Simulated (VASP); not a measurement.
## AlN: geometry relaxation (part 3 of 3)

The same run, continued: AlN (4 atoms in the cell); Kohn-Sham DFT of a periodic cell, PBE, VASP PAW PBE potentials, recommended, no spin polarisation (VASP 6.6.1); cutoff 200 eV, 12×12×6 k-mesh, Gaussian smearing of 0.02 eV. The structure derives from an entry of the Crystallography Open Database.

Geometry of the input (Å; fractional positions):
```
2.9274  0.0000  0.0000
-1.4637  2.5352  -0.0000
-0.0000  0.0000  4.6134
Al 0.3333  0.6667  0.9963
Al 0.6667  0.3333  0.4963
N  0.3333  0.6667  0.3837
N  0.6667  0.3333  0.8837
```

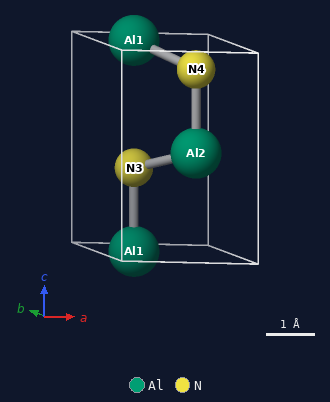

**Figure 1.** The geometry at step 7, counting from 0 (ball-and-stick view of the cell of the calculation, seen slightly off an axis; atoms are numbered from 1 in the order of the input).

## Parts of OUTCAR, continued
```
[... ionic steps 4 to 11 ...]

--------------------------------------- Ionic step       12  -------------------------------------------

 number of electron      16.0000015 magnetization

------------------------ aborting loop because EDIFF is reached ----------------------------------------

  FORCE on cell =-STRESS in cart. coord.  units (eV):
  Direction    XX          YY          ZZ          XY          YZ          ZX
  --------------------------------------------------------------------------------------
  -------------------------------------------------------------------------------------
  Total       -0.0161624     -0.0161624     -0.0049773     -0.0000000      0.0000000      0.0000000
  in kB       -0.7990899     -0.7990899     -0.2460857     -0.0000000      0.0000000      0.0000000
  external PRESSURE =      -0.6147552 kB  Pullay stress =       0.0000000 kB

 VOLUME and BASIS-vectors are now :
 -----------------------------------------------------------------------------
  energy-cutoff  :      200.00
  volume of cell :       32.41
      direct lattice vectors                 reciprocal lattice vectors
     2.894168968 -0.000000000 -0.000000000     0.345522328  0.199487409 -0.000000000
    -1.447084484  2.506423848 -0.000000000     0.000000000  0.398974819 -0.000000000
     0.000000000  0.000000000  4.467284746     0.000000000  0.000000000  0.223849622

 POSITION                                       TOTAL-FORCE (eV/Angst)
 -----------------------------------------------------------------------------------
     -0.00000      1.67095      4.43534         0.000000      0.000000     -0.000745
      1.44708      0.83547      2.20170         0.000000     -0.000000     -0.000745
     -0.00000      1.67095      1.72951         0.000000     -0.000000      0.000745
      1.44708      0.83547      3.96316        -0.000000      0.000000      0.000745
 -----------------------------------------------------------------------------------
    total drift:                               -0.000006      0.000006     -0.002229

  FREE ENERGIE OF THE ION-ELECTRON SYSTEM (eV)
  ---------------------------------------------------
  free  energy   TOTEN  =       -28.6234752175 eV

  energy  without entropy=      -28.6234752175  energy(sigma->0) =      -28.62347522

--------------------------------------- Ionic step       13  -------------------------------------------

 number of electron      16.0000015 magnetization

------------------------ aborting loop because EDIFF is reached ----------------------------------------

  FORCE on cell =-STRESS in cart. coord.  units (eV):
  Direction    XX          YY          ZZ          XY          YZ          ZX
  --------------------------------------------------------------------------------------
  -------------------------------------------------------------------------------------
  Total        0.0224289      0.0224289     -0.0002910      0.0000000      0.0000000      0.0000000
  in kB        1.1091614      1.1091614     -0.0143886      0.0000000      0.0000000      0.0000000
  external PRESSURE =       0.7346448 kB  Pullay stress =       0.0000000 kB

 VOLUME and BASIS-vectors are now :
 -----------------------------------------------------------------------------
  energy-cutoff  :      200.00
  volume of cell :       32.40
      direct lattice vectors                 reciprocal lattice vectors
     2.893710811 -0.000000000 -0.000000000     0.345577034  0.199518994 -0.000000000
    -1.446855405  2.506027072 -0.000000000     0.000000000  0.399037988 -0.000000000
     0.000000000  0.000000000  4.467694107     0.000000000  0.000000000  0.223829111

 POSITION                                       TOTAL-FORCE (eV/Angst)
 -----------------------------------------------------------------------------------
     -0.00000      1.67068      4.43585         0.000000     -0.000000      0.002370
      1.44686      0.83534      2.20200         0.000000     -0.000000      0.002370
     -0.00000      1.67068      1.72957        -0.000000     -0.000000     -0.002370
      1.44686      0.83534      3.96341         0.000000      0.000000     -0.002370
 -----------------------------------------------------------------------------------
    total drift:                               -0.000006      0.000006     -0.002304

  FREE ENERGIE OF THE ION-ELECTRON SYSTEM (eV)
  ---------------------------------------------------
  free  energy   TOTEN  =       -28.6234746718 eV

  energy  without entropy=      -28.6234746718  energy(sigma->0) =      -28.62347467

--------------------------------------- Ionic step       14  -------------------------------------------

 number of electron      16.0000015 magnetization

 Free energy of the ion-electron system (eV)
  ---------------------------------------------------
  ext. energy  EPLUGINS =         0.00000000
  ---------------------------------------------------
  free energy    TOTEN  =       -28.62347627 eV

  energy without entropy =      -28.62347627  energy(sigma->0) =      -28.62347627

 E-fermi :   9.8749     XC(G=0): -12.0999

 val. band max:        9.7283410812   @ k =   0.0000   0.0000   0.0000
 cond. band min:      14.3466188209   @ k =   0.3333   0.3333   0.0000
 fundamental gap:      4.6182777396
 Fermi energy:         9.8749174755

 k-point     1 :       0.0000    0.0000    0.0000
  band No.  band energies     occupation
      1      -8.3879      2.00000
      2      -5.3163      2.00000
      3       1.8995      2.00000
      4       7.7787      2.00000
      5       7.7787      2.00000
      6       8.6967      2.00000
      7       8.6967      2.00000
      8       9.7283      2.00000
      9      15.0864      0.00000
     10      17.5192      0.00000
     11      21.6472      0.00000
     12      21.6472      0.00000

 k-point     2 :       0.0833    0.0000    0.0000
  band No.  band energies     occupation
      1      -8.2801      2.00000
      2      -5.2554      2.00000
      3       1.9953      2.00000
      4       7.4514      2.00000
      5       7.6908      2.00000
      6       8.2974      2.00000
      7       8.7596      2.00000
      8       9.4061      2.00000
      9      15.5327      0.00000
     10      17.9429      0.00000
     11      20.8284      0.00000
     12      21.9090      0.00000

 k-point     3 :       0.1667    0.0000    0.0000
  band No.  band energies     occupation
      1      -7.9598      2.00000
      2      -5.1045      2.00000
      3       2.3128      2.00000
      4       6.1746      2.00000
      5       7.2905      2.00000
      6       7.3237      2.00000
      7       8.6197      2.00000
      8       9.1537      2.00000
      9      16.3930      0.00000
     10      18.5270      0.00000
     11      19.5913      0.00000
     12      20.7536      0.00000

 k-point     4 :       0.2500    0.0000    0.0000
  band No.  band energies     occupation
      1      -7.4483      2.00000
      2      -4.9042      2.00000
      3       2.8800      2.00000
      4       4.9360      2.00000
      5       6.1905      2.00000
      6       6.9068      2.00000
      7       8.5668      2.00000
      8       8.8327      2.00000
      9      16.7739      0.00000
     10      17.8896      0.00000
     11      18.9578      0.00000
     12      21.3678      0.00000

 k-point     5 :       0.3333    0.0000    0.0000
  band No.  band energies     occupation
      1      -6.8134      2.00000
      2      -4.7566      2.00000
      3       3.4493      2.00000
      4       3.8363      2.00000
      5       5.3079      2.00000
      6       6.5787      2.00000
      7       8.1287      2.00000
      8       8.4438      2.00000
      9      16.2077      0.00000
     10      16.8102      0.00000
     11      19.1419      0.00000
     12      21.6725      0.00000

 [... the levels of 18 k-points are left out ...]

 k-point    24 :       0.3333    0.0000    0.1667
  band No.  band energies     occupation
      1      -6.6972      2.00000
      2      -4.9205      2.00000
      3       3.0761      2.00000
      4       4.4007      2.00000
      5       5.2067      2.00000
      6       6.6602      2.00000
      7       8.3035      2.00000
      8       8.3210      2.00000
      9      15.8935      0.00000
     10      16.7224      0.00000
     11      19.7832      0.00000
     12      21.3449      0.00000

 [... further k-points ...]

------------------------ aborting loop because EDIFF is reached ----------------------------------------

  FORCE on cell =-STRESS in cart. coord.  units (eV):
  Direction    XX          YY          ZZ          XY          YZ          ZX
  --------------------------------------------------------------------------------------
  -------------------------------------------------------------------------------------
  Total        0.0005872      0.0005872     -0.0033834      0.0000000      0.0000000      0.0000000
  in kB        0.0290357      0.0290357     -0.1672963      0.0000000      0.0000000      0.0000000
  external PRESSURE =      -0.0364083 kB  Pullay stress =       0.0000000 kB

 VOLUME and BASIS-vectors are now :
 -----------------------------------------------------------------------------
  energy-cutoff  :      200.00
  volume of cell :       32.40
      direct lattice vectors                 reciprocal lattice vectors
     2.893978993 -0.000000000 -0.000000000     0.345545010  0.199500505 -0.000000000
    -1.446989496  2.506259324 -0.000000000     0.000000000  0.399001009 -0.000000000
     0.000000000  0.000000000  4.467454488     0.000000000  0.000000000  0.223841116

 POSITION                                       TOTAL-FORCE (eV/Angst)
 -----------------------------------------------------------------------------------
     -0.00000      1.67084      4.43555         0.000000     -0.000000      0.000628
      1.44699      0.83542      2.20182         0.000000     -0.000000      0.000628
     -0.00000      1.67084      1.72954         0.000000     -0.000000     -0.000628
      1.44699      0.83542      3.96326        -0.000000      0.000000     -0.000628
 -----------------------------------------------------------------------------------
    total drift:                               -0.000006      0.000006     -0.002342

  FREE ENERGIE OF THE ION-ELECTRON SYSTEM (eV)
  ---------------------------------------------------
  free  energy   TOTEN  =       -28.6234762723 eV

  energy  without entropy=      -28.6234762723  energy(sigma->0) =      -28.62347627

 reached required accuracy - stopping structural energy minimisation
```

## CONTCAR
```
AlN
   1.00000000000000
     2.8939789926289334   -0.0000000000006814   -0.0000000000000000
    -1.4469894962656265    2.5062593240682012   -0.0000000000000000
     0.0000000000000000    0.0000000000000000    4.4674544879000342
  Al              N
     2     2
Direct
     0.3333333300000021    0.6666666699999979    0.9928588135805453
     0.6666666699999979    0.3333333300000021    0.4928588135805449
     0.3333333300000021    0.6666666699999979    0.3871411864194577
     0.6666666699999979    0.3333333300000021    0.8871411864194573

  0.00000000E+00  0.00000000E+00  0.00000000E+00
  0.00000000E+00  0.00000000E+00  0.00000000E+00
  0.00000000E+00  0.00000000E+00  0.00000000E+00
  0.00000000E+00  0.00000000E+00  0.00000000E+00
```

## Trajectory as extended XYZ (Å, eV, eV/Å), 14 frames, from step=0 to step=13
```
4
Lattice="2.9274 0.0000 0.0000 -1.4637 2.5352 0.0000 0.0000 0.0000 4.6134" Properties=species:S:1:pos:R:3:forces:R:3 step=0 energy=-28.46006
Al    0.0000    1.6901    4.5964    0.0000   0.0000  -0.0144
Al    1.4637    0.8451    2.2896    0.0000   0.0000  -0.0144
N     0.0000    1.6901    1.7702    0.0000   0.0000   0.0144
N     1.4637    0.8451    4.0769    0.0000   0.0000   0.0144
4
Lattice="2.7351 -0.0000 0.0000 -1.3676 2.3687 -0.0000 0.0000 0.0000 4.2659" Properties=species:S:1:pos:R:3:forces:R:3 step=1 energy=-27.10196
Al    0.0000    1.5791    4.2495    0.0000   0.0000  -0.7637
Al    1.3676    0.7896    2.1165    0.0000   0.0000  -0.7637
N     0.0000    1.5791    1.6375    0.0000   0.0000   0.7637
N     1.3676    0.7896    3.7704    0.0000   0.0000   0.7637
4
Lattice="2.8814 -0.0000 0.0000 -1.4407 2.4953 -0.0000 0.0000 0.0000 4.5302" Properties=species:S:1:pos:R:3:forces:R:3 step=2 energy=-28.61442
Al    0.0000    1.6635    4.5134    0.0000   0.0000  -0.1309
Al    1.4407    0.8318    2.2482    0.0000   0.0000  -0.1309
N     0.0000    1.6635    1.7384    0.0000   0.0000   0.1309
N     1.4407    0.8318    4.0035    0.0000   0.0000   0.1309
4
Lattice="2.8784 -0.0000 0.0000 -1.4392 2.4928 -0.0000 0.0000 0.0000 4.5249" Properties=species:S:1:pos:R:3:forces:R:3 step=3 energy=-28.61513
Al    0.0000    1.6618    4.5080    0.0000   0.0000  -0.1394
Al    1.4392    0.8309    2.2456    0.0000   0.0000  -0.1394
N     0.0000    1.6618    1.7363    0.0000   0.0000   0.1394
N     1.4392    0.8309    3.9988    0.0000   0.0000   0.1394
4
Lattice="2.8774 -0.0000 0.0000 -1.4387 2.4919 -0.0000 0.0000 0.0000 4.5231" Properties=species:S:1:pos:R:3:forces:R:3 step=4 energy=-28.61512
Al    0.0000    1.6613    4.5063    0.0000   0.0000  -0.1422
Al    1.4387    0.8306    2.2447    0.0000   0.0000  -0.1422
N     0.0000    1.6613    1.7356    0.0000   0.0000   0.1422
N     1.4387    0.8306    3.9972    0.0000   0.0000   0.1422
4
Lattice="2.8843 -0.0000 0.0000 -1.4421 2.4979 -0.0000 0.0000 0.0000 4.4993" Properties=species:S:1:pos:R:3:forces:R:3 step=5 energy=-28.62055
Al    0.0000    1.6652    4.4767    0.0000   0.0000  -0.1069
Al    1.4421    0.8326    2.2271    0.0000   0.0000  -0.1069
N     0.0000    1.6652    1.7323    0.0000   0.0000   0.1069
N     1.4421    0.8326    3.9820    0.0000   0.0000   0.1069
4
Lattice="2.8945 -0.0000 0.0000 -1.4473 2.5067 -0.0000 0.0000 0.0000 4.4637" Properties=species:S:1:pos:R:3:forces:R:3 step=6 energy=-28.62324
Al    0.0000    1.6712    4.4326    0.0000   0.0000  -0.0712
Al    1.4473    0.8356    2.2008    0.0000   0.0000  -0.0712
N     0.0000    1.6712    1.7273    0.0000   0.0000   0.0712
N     1.4473    0.8356    3.9592    0.0000   0.0000   0.0712
4
Lattice="2.8938 -0.0000 0.0000 -1.4469 2.5061 -0.0000 0.0000 0.0000 4.4733" Properties=species:S:1:pos:R:3:forces:R:3 step=7 energy=-28.62012
Al    0.0000    1.6708    4.4365    0.0000   0.0000   0.2700
Al    1.4469    0.8354    2.1998    0.0000   0.0000   0.2700
N     0.0000    1.6708    1.7367    0.0000   0.0000  -0.2700
N     1.4469    0.8354    3.9734    0.0000   0.0000  -0.2700
4
Lattice="2.8944 -0.0000 0.0000 -1.4472 2.5066 -0.0000 0.0000 0.0000 4.4657" Properties=species:S:1:pos:R:3:forces:R:3 step=8 energy=-28.62347
Al    0.0000    1.6711    4.4334    0.0000   0.0000   0.0022
Al    1.4472    0.8355    2.2006    0.0000   0.0000   0.0022
N     0.0000    1.6711    1.7293    0.0000   0.0000  -0.0022
N     1.4472    0.8355    3.9621    0.0000   0.0000  -0.0022
4
Lattice="2.8944 -0.0000 0.0000 -1.4472 2.5066 -0.0000 0.0000 0.0000 4.4657" Properties=species:S:1:pos:R:3:forces:R:3 step=9 energy=-28.62347
Al    0.0000    1.6711    4.4334    0.0000   0.0000   0.0008
Al    1.4472    0.8355    2.2006    0.0000   0.0000   0.0008
N     0.0000    1.6711    1.7292    0.0000   0.0000  -0.0008
N     1.4472    0.8355    3.9621    0.0000   0.0000  -0.0008
4
Lattice="2.8943 -0.0000 -0.0000 -1.4471 2.5065 -0.0000 0.0000 0.0000 4.4666" Properties=species:S:1:pos:R:3:forces:R:3 step=10 energy=-28.62347
Al    0.0000    1.6710    4.4345    0.0000   0.0000  -0.0001
Al    1.4471    0.8355    2.2012    0.0000   0.0000  -0.0001
N     0.0000    1.6710    1.7294    0.0000   0.0000   0.0001
N     1.4471    0.8355    3.9627    0.0000   0.0000   0.0001
4
Lattice="2.8942 -0.0000 -0.0000 -1.4471 2.5064 -0.0000 0.0000 0.0000 4.4673" Properties=species:S:1:pos:R:3:forces:R:3 step=11 energy=-28.62348
Al    0.0000    1.6709    4.4353    0.0000   0.0000  -0.0007
Al    1.4471    0.8355    2.2017    0.0000   0.0000  -0.0007
N     0.0000    1.6709    1.7295    0.0000   0.0000   0.0007
N     1.4471    0.8355    3.9632    0.0000   0.0000   0.0007
4
Lattice="2.8937 -0.0000 -0.0000 -1.4469 2.5060 -0.0000 0.0000 0.0000 4.4677" Properties=species:S:1:pos:R:3:forces:R:3 step=12 energy=-28.62347
Al    0.0000    1.6707    4.4359    0.0000   0.0000   0.0024
Al    1.4469    0.8353    2.2020    0.0000   0.0000   0.0024
N     0.0000    1.6707    1.7296    0.0000   0.0000  -0.0024
N     1.4469    0.8353    3.9634    0.0000   0.0000  -0.0024
4
Lattice="2.8940 -0.0000 -0.0000 -1.4470 2.5063 -0.0000 0.0000 0.0000 4.4675" Properties=species:S:1:pos:R:3:forces:R:3 step=13 energy=-28.62348
Al    0.0000    1.6708    4.4356    0.0000   0.0000   0.0006
Al    1.4470    0.8354    2.2018    0.0000   0.0000   0.0006
N     0.0000    1.6708    1.7295    0.0000   0.0000  -0.0006
N     1.4470    0.8354    3.9633    0.0000   0.0000  -0.0006
```

## Summary

| quantity | value |
| --- | --- |
| outcome | converged |
| space group (tolerance 0.01 Å) | P6₃mc (186) |
| electrons treated | 16 |
| free energy | −28.6235 eV |
| gap on the k-point mesh | 4.62 eV |
| pressure | 0.00 GPa |
| final volume | 32.40 Å³ |
| largest force (length of the vector) at the end | 0.001 eV/Å |
| final cell | a = 2.894 Å, b = 2.894 Å, c = 4.467 Å, α = 90.00°, β = 90.00°, γ = 120.00° |
| wall time | 36 s (CPU time 2.3 min) |
| peak memory | 0.08 GiB |

## Remarks

The volume changed by more than 5 % on the plane waves of the start, so the result carries a basis error; a second relaxation from the end is advised.

Hardware: 4 MPI ranks of AMD EPYC 7R43 (Zen 3). The host was shared with other jobs.

Checking the settings:

A setting needs another look in the VASP run above. ENCUT = 200 eV lies below the default cutoff (ENMAX) of the N potential. An incomplete basis shows most in the stress, where it acts as a false pressure (Pulay stress), and so also in a relaxed cell. The usual choice for stresses is about 1.3 times the largest ENMAX.

So the calculation was run again with this line in the INCAR, all else as before:

```
ENCUT = 520
```

|  | first run | second run |
| --- | --- | --- |
| relaxed volume per atom (Å³) | 8.10 | 10.59 |
| relaxed length of the first cell vector (Å) | 2.894 | 3.126 |
| relaxed length of the third cell vector (Å) | 4.467 | 5.007 |
| gap on the k mesh (eV) | 4.62 | 4.08 |

With the change the relaxed volume per atom grows by 2.49 Å³ (31 %) and the gap falls by 0.54 eV. As far as this setting goes, the second run's values are the better ones. But the second run ends far from its input cell, whose plane waves it kept, so it should be relaxed again from there. The other settings and the input cell are as before, and weren't tested.

Both runs used VASP 6.6.1, the later one in a build with local bug fixes that don't change this comparison. The second took 279 s on one core of an Intel Xeon Platinum 8375C, on a shared host.

Launch command:

```sh
cat potpaw_PBE.64/Al/POTCAR potpaw_PBE.64/N/POTCAR > POTCAR
mpirun -np 4 vasp_std > vasp.out
```
